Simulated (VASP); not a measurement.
## Run report: Os, geometry relaxation (part 1 of 4)

System: Os (slab, 7 atoms in the cell).
Method: Kohn-Sham DFT of a periodic cell, PBE, VASP PAW PBE potentials, recommended, no spin polarisation (VASP 6.6.1).

It belongs to a series of runs on one base structure; here: (0 0 1) slab, atoms relaxed.

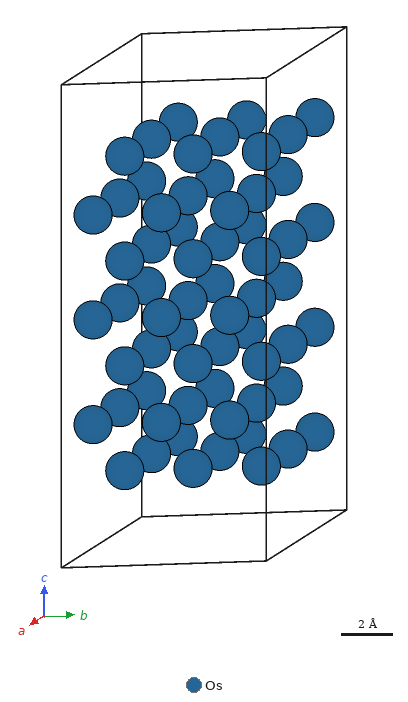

The input geometry (spheres-only view of the 3 × 3 repeat of the cell, with the vacuum cut short, seen slightly off an axis). An atom can appear more than once, as a periodic image.

INCAR:
```
ALGO = Fast ; DIPOL = 0.5 0.5 0.500
EDIFF = 1E-6 ; EDIFFG = -0.02
ENCUT = 520 ; GGA = PE
IBRION = 2 ; IDIPOL = 3
ISIF = 2 ; ISMEAR = 0
LASPH = True ; LCHARG = False
LDIPOL = True ; LREAL = False
LWAVE = False ; NELM = 100
NSW = 80 ; PREC = Accurate
SIGMA = 0.1
```

KPOINTS:
```
k-points
0
Gamma
  15 15 1
```

POSCAR:
```
Os
1.0
    2.7528310569      0.0000000000      0.0000000000
   -1.3764155284      2.3840216276      0.0000000000
    0.0000000000      0.0000000000     28.0528968982
Os
7
Direct
    0.3333333333      0.6666666667      0.2673520680
    0.6666666667      0.3333333333      0.3449013787
    0.3333333333      0.6666666667      0.4224506893
    0.6666666667      0.3333333333      0.5000000000
    0.3333333333      0.6666666667      0.5775493107
    0.6666666667      0.3333333333      0.6550986213
    0.3333333333      0.6666666667      0.7326479320
```

Hardware: 1 thread of Intel Xeon (Granite Rapids), 64 GiB of memory available, shared host.

Launched with:
```bash
cat potpaw_PBE.64/Os/POTCAR > POTCAR
mpirun -np 1 vasp_std > vasp.out
```

OSZICAR:
```
N       E                     dE             d eps       ncg     rms          rms(c)
DAV:   1     0.446648468891E+03    0.44665E+03   -0.24976E+04  1782   0.151E+03
DAV:   2    -0.222930590222E+02   -0.46894E+03   -0.44858E+03  1998   0.495E+02
DAV:   3    -0.759503637794E+02   -0.53657E+02   -0.50565E+02  2497   0.119E+02
DAV:   4    -0.807610188864E+02   -0.48107E+01   -0.44682E+01  2572   0.322E+01
DAV:   5    -0.812151308578E+02   -0.45411E+00   -0.41114E+00  2756   0.701E+00    0.390E+01
RMM:   6    -0.771824590657E+02    0.40327E+01   -0.49337E+00  1808   0.138E+01    0.151E+01
RMM:   7    -0.804955284106E+02   -0.33131E+01   -0.20525E+01  2263   0.158E+01    0.125E+01
RMM:   8    -0.760926456281E+02    0.44029E+01   -0.63853E+00  2074   0.122E+01    0.356E+00
RMM:   9    -0.762370496521E+02   -0.14440E+00   -0.20581E+00  2413   0.499E+00    0.143E+00
RMM:  10    -0.762272286717E+02    0.98210E-02   -0.33904E-01  2217   0.213E+00    0.173E+00
RMM:  11    -0.762197054286E+02    0.75232E-02   -0.15465E-01  2181   0.110E+00    0.123E+00
RMM:  12    -0.762286421514E+02   -0.89367E-02   -0.10790E-01  2210   0.749E-01    0.871E-01
RMM:  13    -0.762273884592E+02    0.12537E-02   -0.60869E-02  2219   0.528E-01    0.425E-01
RMM:  14    -0.762305665585E+02   -0.31781E-02   -0.38666E-02  2248   0.328E-01    0.292E-01
RMM:  15    -0.762335520813E+02   -0.29855E-02   -0.28670E-02  2460   0.161E-01    0.196E-01
RMM:  16    -0.762353890375E+02   -0.18370E-02   -0.20419E-02  2367   0.113E-01    0.116E-01
RMM:  17    -0.762368767458E+02   -0.14877E-02   -0.14786E-02  2434   0.676E-02    0.409E-02
RMM:  18    -0.762380383578E+02   -0.11616E-02   -0.11589E-02  2354   0.428E-02    0.257E-02
RMM:  19    -0.762388878615E+02   -0.84950E-03   -0.84811E-03  2056   0.263E-02    0.138E-02
RMM:  20    -0.762396089176E+02   -0.72106E-03   -0.71531E-03  1748   0.215E-02    0.651E-03
RMM:  21    -0.762401228610E+02   -0.51394E-03   -0.50476E-03  1439   0.176E-02    0.398E-03
RMM:  22    -0.762405796077E+02   -0.45675E-03   -0.45019E-03  1506   0.165E-02    0.682E-03
RMM:  23    -0.762408961504E+02   -0.31654E-03   -0.31527E-03  1129   0.119E-02    0.484E-03
RMM:  24    -0.762411878672E+02   -0.29172E-03   -0.28973E-03  1152   0.100E-02    0.283E-03
RMM:  25    -0.762413910933E+02   -0.20323E-03   -0.19991E-03  1217   0.909E-03    0.231E-03
RMM:  26    -0.762415828312E+02   -0.19174E-03   -0.18931E-03  1062   0.769E-03    0.185E-03
RMM:  27    -0.762417138476E+02   -0.13102E-03   -0.12831E-03  1002   0.663E-03    0.215E-03
RMM:  28    -0.762418403311E+02   -0.12648E-03   -0.12541E-03   949   0.575E-03    0.177E-03
RMM:  29    -0.762419246901E+02   -0.84359E-04   -0.83711E-04   881   0.500E-03    0.187E-03
RMM:  30    -0.762420141789E+02   -0.89489E-04   -0.85790E-04   793   0.436E-03    0.178E-03
RMM:  31    -0.762420757433E+02   -0.61564E-04   -0.59553E-04   673   0.385E-03    0.195E-03
RMM:  32    -0.762421366448E+02   -0.60902E-04   -0.60019E-04   777   0.365E-03    0.173E-03
RMM:  33    -0.762421777249E+02   -0.41080E-04   -0.40488E-04   607   0.326E-03    0.193E-03
RMM:  34    -0.762422196152E+02   -0.41890E-04   -0.41537E-04   560   0.298E-03    0.203E-03
RMM:  35    -0.762422488317E+02   -0.29216E-04   -0.28784E-04   501   0.275E-03    0.225E-03
RMM:  36    -0.762422785574E+02   -0.29726E-04   -0.29453E-04   568   0.261E-03    0.226E-03
RMM:  37    -0.762422998323E+02   -0.21275E-04   -0.20948E-04   502   0.244E-03    0.241E-03
RMM:  38    -0.762423211316E+02   -0.21299E-04   -0.21122E-04   441   0.230E-03    0.256E-03
RMM:  39    -0.762423367888E+02   -0.15657E-04   -0.15435E-04   387   0.217E-03    0.277E-03
RMM:  40    -0.762423522155E+02   -0.15427E-04   -0.15307E-04   434   0.210E-03    0.286E-03
RMM:  41    -0.762423637919E+02   -0.11576E-04   -0.11433E-04   382   0.200E-03    0.302E-03
RMM:  42    -0.762423750213E+02   -0.11229E-04   -0.11155E-04   348   0.191E-03    0.315E-03
RMM:  43    -0.762423836031E+02   -0.85819E-05   -0.84776E-05   533   0.193E-03    0.326E-03
RMM:  44    -0.762423918039E+02   -0.82007E-05   -0.81512E-05   390   0.182E-03    0.335E-03
RMM:  45    -0.762423981383E+02   -0.63344E-05   -0.62807E-05   391   0.178E-03    0.345E-03
RMM:  46    -0.762424041128E+02   -0.59745E-05   -0.59465E-05   355   0.172E-03    0.353E-03
RMM:  47    -0.762424087869E+02   -0.46741E-05   -0.46447E-05   314   0.167E-03    0.363E-03
RMM:  48    -0.762424131399E+02   -0.43530E-05   -0.43370E-05   303   0.163E-03    0.371E-03
RMM:  49    -0.762424165832E+02   -0.34433E-05   -0.34305E-05   325   0.160E-03    0.377E-03
RMM:  50    -0.762424197520E+02   -0.31689E-05   -0.31599E-05   301   0.157E-03    0.383E-03
RMM:  51    -0.762424223003E+02   -0.25483E-05   -0.25330E-05   582   0.167E-03    0.383E-03
RMM:  52    -0.762424246053E+02   -0.23050E-05   -0.23034E-05   341   0.154E-03    0.385E-03
RMM:  53    -0.762424264398E+02   -0.18345E-05   -0.18618E-05   322   0.151E-03    0.376E-03
RMM:  54    -0.762424281057E+02   -0.16660E-05   -0.16747E-05   304   0.148E-03    0.374E-03
RMM:  55    -0.762424294510E+02   -0.13452E-05   -0.13704E-05   330   0.146E-03    0.366E-03
RMM:  56    -0.762424306700E+02   -0.12190E-05   -0.12174E-05   281   0.142E-03    0.369E-03
RMM:  57    -0.762424316769E+02   -0.10069E-05   -0.10071E-05   280   0.141E-03    0.371E-03
RMM:  58    -0.762424325764E+02   -0.89952E-06   -0.88961E-06   277   0.139E-03
   1 F= -.76242433E+02 E0= -.76229732E+02  d E =-.762424E+02
       N       E                     dE             d eps       ncg     rms          rms(c)
DAV:   1    -0.762945619136E+02   -0.52130E-01   -0.37018E+01  1782   0.286E+01    0.100E+00
RMM:   2    -0.763697241112E+02   -0.75162E-01   -0.54573E-01  2010   0.433E+00    0.200E+00
RMM:   3    -0.763204519034E+02    0.49272E-01   -0.79494E-02  2074   0.154E+00    0.126E+00
RMM:   4    -0.763288652684E+02   -0.84134E-02   -0.38911E-02  2402   0.666E-01    0.127E+00
RMM:   5    -0.763234328488E+02    0.54324E-02   -0.91340E-02  2363   0.934E-01    0.606E-01
RMM:   6    -0.763183163540E+02    0.51165E-02   -0.19260E-02  2053   0.575E-01    0.212E-01
RMM:   7    -0.763182403075E+02    0.76046E-04   -0.61941E-03  2263   0.269E-01    0.887E-02
RMM:   8    -0.763182735051E+02   -0.33198E-04   -0.13596E-03  2218   0.129E-01    0.669E-02
RMM:   9    -0.763183016436E+02   -0.28138E-04   -0.43394E-04  2134   0.857E-02    0.466E-02
RMM:  10    -0.763182649059E+02    0.36738E-04   -0.23696E-04  2173   0.580E-02    0.255E-02
RMM:  11    -0.763182773627E+02   -0.12457E-04   -0.17813E-04  2369   0.309E-02    0.195E-02
RMM:  12    -0.763182796390E+02   -0.22764E-05   -0.46467E-05  2111   0.179E-02    0.760E-03
RMM:  13    -0.763182806314E+02   -0.99242E-06   -0.24321E-05  1460   0.119E-02    0.425E-03
RMM:  14    -0.763182821237E+02   -0.14922E-05   -0.19188E-05  1263   0.974E-03    0.393E-03
RMM:  15    -0.763182829638E+02   -0.84015E-06   -0.10616E-05  1043   0.733E-03    0.110E-03
RMM:  16    -0.763182837827E+02   -0.81888E-06   -0.77583E-06  1026   0.446E-03
   2 F= -.76318284E+02 E0= -.76306767E+02  d E =-.758512E-01
       N       E                     dE             d eps       ncg     rms          rms(c)
DAV:   1    -0.763187949703E+02   -0.51201E-03   -0.23392E-01  2044   0.228E+00    0.831E-02
RMM:   2    -0.763192093932E+02   -0.41442E-03   -0.30460E-03  2000   0.349E-01    0.165E-01
RMM:   3    -0.763189428601E+02    0.26653E-03   -0.48346E-04  2062   0.115E-01    0.108E-01
RMM:   4    -0.763190182522E+02   -0.75392E-04   -0.26683E-04  2359   0.547E-02    0.115E-01
RMM:   5    -0.763189812087E+02    0.37044E-04   -0.91906E-04  2125   0.858E-02    0.529E-02
RMM:   6    -0.763189345803E+02    0.46628E-04   -0.65392E-05  1997   0.440E-02    0.259E-02
RMM:   7    -0.763189255693E+02    0.90109E-05   -0.41040E-05  2053   0.195E-02    0.166E-02
RMM:   8    -0.763189219552E+02    0.36142E-05   -0.27973E-05  1826   0.154E-02    0.784E-03
RMM:   9    -0.763189223777E+02   -0.42252E-06   -0.56758E-06  1184   0.791E-03
   3 F= -.76318922E+02 E0= -.76307310E+02  d E =-.764898E-01
       N       E                     dE             d eps       ncg     rms          rms(c)
DAV:   1    -0.763218446528E+02   -0.29227E-02   -0.17820E+00  1788   0.636E+00    0.191E-01
RMM:   2    -0.763226726593E+02   -0.82801E-03   -0.12691E-02  1884   0.101E+00    0.314E-01
RMM:   3    -0.763231174750E+02   -0.44482E-03   -0.53653E-03  2209   0.281E-01    0.202E-01
RMM:   4    -0.763240724143E+02   -0.95494E-03   -0.49230E-03  2287   0.199E-01    0.263E-01
RMM:   5    -0.763230545227E+02    0.10179E-02   -0.26945E-03  2066   0.164E-01    0.175E-01
RMM:   6    -0.763230808598E+02   -0.26337E-04   -0.79872E-04  2152   0.104E-01    0.895E-02
RMM:   7    -0.763230799892E+02    0.87067E-06   -0.19057E-04  2167   0.529E-02    0.837E-02
RMM:   8    -0.763230525707E+02    0.27418E-04   -0.62019E-05  1941   0.381E-02    0.462E-02
RMM:   9    -0.763230521969E+02    0.37381E-06   -0.32471E-05  2124   0.205E-02    0.414E-02
RMM:  10    -0.763230524154E+02   -0.21850E-06   -0.60148E-06  1288   0.931E-03
   4 F= -.76323052E+02 E0= -.76311230E+02  d E =-.413004E-02
       N       E                     dE             d eps       ncg     rms          rms(c)
DAV:   1    -0.763230762365E+02   -0.24040E-04   -0.14961E-02  2036   0.583E-01    0.273E-02
RMM:   2    -0.763230828483E+02   -0.66118E-05   -0.10626E-04  1881   0.902E-02    0.445E-02
RMM:   3    -0.763230909480E+02   -0.80997E-05   -0.52296E-05  2201   0.268E-02    0.492E-02
RMM:   4    -0.763230986328E+02   -0.76847E-05   -0.22274E-05  1901   0.141E-02    0.504E-02
RMM:   5    -0.763230953054E+02    0.33274E-05   -0.54176E-05  2119   0.217E-02    0.144E-02
RMM:   6    -0.763230882266E+02    0.70788E-05   -0.35129E-05  2101   0.241E-02    0.206E-02
RMM:   7    -0.763230880386E+02    0.18806E-06   -0.44853E-06  1244   0.102E-02
   5 F= -.76323088E+02 E0= -.76311247E+02  d E =-.416566E-02
       N       E                     dE             d eps       ncg     rms          rms(c)
DAV:   1    -0.763237800480E+02   -0.69182E-03   -0.18381E-01  1794   0.203E+00    0.756E-02
RMM:   2    -0.763238092646E+02   -0.29217E-04   -0.65979E-04  1809   0.259E-01    0.559E-02
RMM:   3    -0.763239066661E+02   -0.97401E-04   -0.68759E-04  2155   0.959E-02    0.673E-02
RMM:   4    -0.763237872340E+02    0.11943E-03   -0.13533E-04  1896   0.570E-02    0.369E-02
RMM:   5    -0.763238099685E+02   -0.22734E-04   -0.27117E-04  2161   0.421E-02    0.288E-02
RMM:   6    -0.763237904647E+02    0.19504E-04   -0.48835E-05  2000   0.338E-02    0.168E-02
RMM:   7    -0.763237831589E+02    0.73058E-05   -0.23706E-05  1832   0.159E-02    0.592E-03
RMM:   8    -0.763237828313E+02    0.32763E-06   -0.53849E-06  1230   0.758E-03
   6 F= -.76323783E+02 E0= -.76311925E+02  d E =-.694793E-03
       N       E                     dE             d eps       ncg     rms          rms(c)
DAV:   1    -0.763248258046E+02   -0.10426E-02   -0.77984E-01  1782   0.418E+00    0.142E-01
RMM:   2    -0.763249483178E+02   -0.12251E-03   -0.27830E-03  1807   0.532E-01    0.117E-01
RMM:   3    -0.763252375928E+02   -0.28927E-03   -0.23985E-03  2146   0.187E-01    0.126E-01
RMM:   4    -0.763248785656E+02    0.35903E-03   -0.41194E-04  1904   0.107E-01    0.797E-02
RMM:   5    -0.763249548167E+02   -0.76251E-04   -0.97916E-04  2130   0.850E-02    0.583E-02
RMM:   6    -0.763248703075E+02    0.84509E-04   -0.16882E-04  2002   0.658E-02    0.340E-02
RMM:   7    -0.763248414536E+02    0.28854E-04   -0.10258E-04  2191   0.317E-02    0.100E-02
RMM:   8    -0.763248412189E+02    0.23467E-06   -0.22967E-05  1813   0.138E-02    0.470E-03
RMM:   9    -0.763248411361E+02    0.82844E-07   -0.50305E-06  1226   0.892E-03
   7 F= -.76324841E+02 E0= -.76312955E+02  d E =-.175310E-02
       N       E                     dE             d eps       ncg     rms          rms(c)
DAV:   1    -0.763254073013E+02   -0.56608E-03   -0.31212E+00  1782   0.837E+00    0.290E-01
RMM:   2    -0.763260428534E+02   -0.63555E-03   -0.11495E-02  1809   0.108E+00    0.240E-01
RMM:   3    -0.763274257018E+02   -0.13828E-02   -0.11165E-02  2153   0.396E-01    0.275E-01
RMM:   4    -0.763255886454E+02    0.18371E-02   -0.18718E-03  1901   0.225E-01    0.164E-01
RMM:   5    -0.763258920953E+02   -0.30345E-03   -0.44629E-03  2142   0.173E-01    0.118E-01
RMM:   6    -0.763255606624E+02    0.33143E-03   -0.78796E-04  2020   0.137E-01    0.717E-02
RMM:   7    -0.763254325824E+02    0.12808E-03   -0.38256E-04  2181   0.668E-02    0.219E-02
RMM:   8    -0.763254319096E+02    0.67281E-06   -0.10715E-04  2267   0.282E-02    0.933E-03
RMM:   9    -0.763254323680E+02   -0.45837E-06   -0.19911E-05  1963   0.160E-02    0.588E-03
RMM:  10    -0.763254332551E+02   -0.88710E-06   -0.20011E-05  1548   0.105E-02    0.364E-03
RMM:  11    -0.763254334714E+02   -0.21634E-06   -0.25564E-06  1064   0.679E-03
   8 F= -.76325433E+02 E0= -.76313498E+02  d E =-.234543E-02
       N       E                     dE             d eps       ncg     rms          rms(c)
DAV:   1    -0.763254875832E+02   -0.54328E-04   -0.16239E-01  1786   0.191E+00    0.642E-02
RMM:   2    -0.763255081677E+02   -0.20585E-04   -0.57338E-04  1810   0.243E-01    0.543E-02
RMM:   3    -0.763255611065E+02   -0.52939E-04   -0.45781E-04  2120   0.839E-02    0.565E-02
RMM:   4    -0.763254914625E+02    0.69644E-04   -0.83661E-05  1896   0.486E-02    0.364E-02
RMM:   5    -0.763254995543E+02   -0.80918E-05   -0.17623E-04  2096   0.381E-02    0.247E-02
RMM:   6    -0.763254835600E+02    0.15994E-04   -0.30456E-05  1961   0.293E-02    0.139E-02
RMM:   7    -0.763254789871E+02    0.45729E-05   -0.16727E-05  1650   0.134E-02    0.500E-03
RMM:   8    -0.763254788326E+02    0.15454E-06   -0.26024E-06  1129   0.680E-03
   9 F= -.76325479E+02 E0= -.76313555E+02  d E =-.239079E-02
       N       E                     dE             d eps       ncg     rms          rms(c)
DAV:   1    -0.763251769562E+02    0.30203E-03   -0.30459E-01  1786   0.262E+00    0.649E-02
RMM:   2    -0.763254540308E+02   -0.27707E-03   -0.29903E-03  1967   0.418E-01    0.167E-01
RMM:   3    -0.763253565267E+02    0.97504E-04   -0.59760E-04  2153   0.120E-01    0.118E-01
RMM:   4    -0.763254441494E+02   -0.87623E-04   -0.33230E-04  2362   0.609E-02    0.138E-01
RMM:   5    -0.763254256498E+02    0.18500E-04   -0.14156E-03  2419   0.979E-02    0.935E-02
RMM:   6    -0.763253820591E+02    0.43591E-04   -0.92321E-05  2075   0.375E-02    0.686E-02
RMM:   7    -0.763253545472E+02    0.27512E-04   -0.58739E-05  2084   0.303E-02    0.517E-02
RMM:   8    -0.763253210384E+02    0.33509E-04   -0.34414E-05  1976   0.194E-02    0.359E-02
RMM:   9    -0.763253131132E+02    0.79252E-05   -0.15081E-05  1567   0.102E-02    0.306E-02
RMM:  10    -0.763253063266E+02    0.67866E-05   -0.12849E-05  1559   0.106E-02    0.200E-02
RMM:  11    -0.763253042441E+02    0.20825E-05   -0.54813E-06  1228   0.772E-03    0.165E-02
RMM:  12    -0.763253031830E+02    0.10611E-05   -0.48544E-06  1238   0.639E-03    0.119E-02
RMM:  13    -0.763253026124E+02    0.57061E-06   -0.22229E-06  1083   0.521E-03
  10 F= -.76325303E+02 E0= -.76313355E+02  d E =0.176220E-03
       N       E                     dE             d eps       ncg     rms          rms(c)
DAV:   1    -0.763255161441E+02   -0.21296E-03   -0.12238E-01  1788   0.166E+00    0.409E-02
RMM:   2    -0.763255888005E+02   -0.72656E-04   -0.97061E-04  1935   0.262E-01    0.969E-02
RMM:   3    -0.763255826395E+02    0.61610E-05   -0.25294E-04  2172   0.731E-02    0.694E-02
RMM:   4    -0.763256273731E+02   -0.44734E-04   -0.18111E-04  2310   0.429E-02    0.860E-02
RMM:   5    -0.763255975842E+02    0.29789E-04   -0.43799E-04  2268   0.573E-02    0.591E-02
RMM:   6    -0.763255892926E+02    0.82916E-05   -0.46502E-05  2111   0.271E-02    0.442E-02
RMM:   7    -0.763255840715E+02    0.52210E-05   -0.17261E-05  1804   0.180E-02    0.348E-02
RMM:   8    -0.763255739512E+02    0.10120E-04   -0.97281E-06  1493   0.114E-02    0.245E-02
RMM:   9    -0.763255702484E+02    0.37028E-05   -0.57317E-06  1234   0.747E-03    0.218E-02
RMM:  10    -0.763255687367E+02    0.15117E-05   -0.28403E-06  1137   0.606E-03    0.162E-02
RMM:  11    -0.763255680447E+02    0.69202E-06   -0.20577E-06  1097   0.505E-03
  11 F= -.76325568E+02 E0= -.76313630E+02  d E =-.892121E-04
```

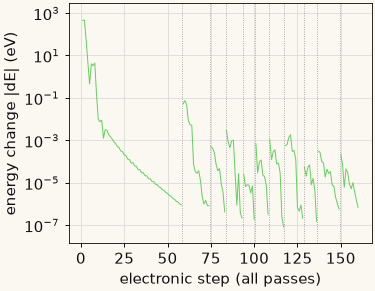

Convergence of the self-consistent field: energy change |dE| against the electronic step. Each stretch between dotted lines is the SCF of one geometry step of a relaxation. The 11 ionic steps take 7 to 58 electronic steps each. The density is held fixed in the first few steps, and dE rises again when its update begins.

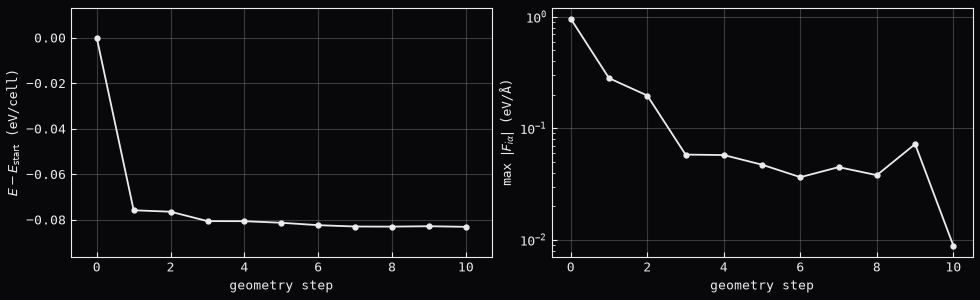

Progress of the relaxation, step by step (steps are counted from 0).

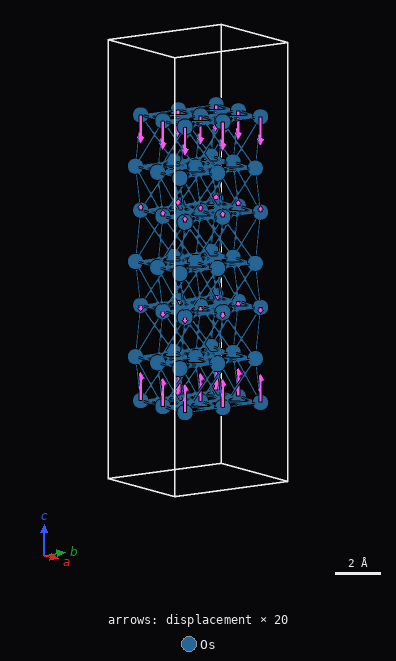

The starting structure with the displacements as pink arrows, magnified 20 times (ball-and-stick view of the 3 × 3 repeat of the cell, with the vacuum cut short, seen slightly off an axis). After 10 geometry steps the energy has fallen by 83.1 meV per cell of the calculation. Largest force component: 0.96 eV/Å at the start, 0.0089 eV/Å at the end. The largest moves, 0.069 Å, are those of Os1 and Os7. The cell doesn't change. Among the contacts that change: Os1–Os2 2.694 → 2.631 Å, Os3–Os4 2.694 → 2.707 Å, Os2–Os3 2.694 → 2.689 Å. (Atoms are counted from 1 in the order of the input.)

Parts of OUTCAR:
```
EDIFF = 1E-6
   EDIFFG = -0.02
   ENCUT = 520
   GGA = PE
   IBRION = 2
   ISIF = 2
   ISMEAR = 0
   LASPH = True
   LREAL = False
   NELM = 100
   NSW = 80
   PREC = Accurate

 ion  position               nearest neighbor table
   1  0.333  0.667  0.267-   2 2.69   2 2.69   2 2.69
   2  0.667  0.333  0.345-   3 2.69   3 2.69   3 2.69   1 2.69   1 2.69   1 2.69
   3  0.333  0.667  0.422-   2 2.69   2 2.69   2 2.69   4 2.69   4 2.69   4 2.69
   4  0.667  0.333  0.500-   3 2.69   5 2.69   3 2.69   5 2.69   3 2.69   5 2.69
   5  0.333  0.667  0.578-   6 2.69   6 2.69   6 2.69   4 2.69   4 2.69   4 2.69
   6  0.667  0.333  0.655-   5 2.69   5 2.69   5 2.69   7 2.69   7 2.69   7 2.69
   7  0.333  0.667  0.733-   6 2.69   6 2.69   6 2.69

  LATTYP: Found a hexagonal cell.
 ALAT       =     2.7528310569
 C/A-ratio  =    10.1905624858

  Lattice vectors:

 A1 = (   2.7528310569,   0.0000000000,   0.0000000000)
 A2 = (  -1.3764155284,   2.3840216276,   0.0000000000)
 A3 = (   0.0000000000,   0.0000000000,  28.0528968982)
```

(Continued in part 2 of 4.)

Time and hardware: the PBE relaxation behind this (7 atoms in its input) took 15 min on one MPI rank of Intel Xeon 6975P-C (Granite Rapids). The machine was shared with other jobs.

Checking the settings:

The output of the VASP run above holds a warning:

```
Your highest band is occupied at some k-points! Unless you are
performing a calculation for an insulator or semiconductor, without
unoccupied bands, you have included TOO FEW BANDS!! Please increase
the parameter NBANDS in file INCAR to ensure that the highest band
is unoccupied at all k-points. It is always recommended to include
a few unoccupied bands to accelerate the convergence of
molecular-dynamics runs (even for insulators or semiconductors),
since the presence of unoccupied bands improves wavefunction
prediction and helps to suppress 'band-crossings'.
```

With 33 bands the highest one wasn't always empty. A run without an empty band can't tell whether further states should be occupied, and if they should, its results are off.

So the calculation was run again with this line in the INCAR, and nothing else changed:

```
NBANDS = 47
```

The warning no longer appears.

|  | first run | second run |
| --- | --- | --- |
| energy per atom, σ → 0 (eV) | -10.9019 | -10.9022 |

Here the values hardly move, which could only be known by checking.

Both runs used VASP 6.6.1, the later one in a build with local bug fixes. The second took 22 min on one core of an Intel Xeon Platinum 8259CL, on a shared host.
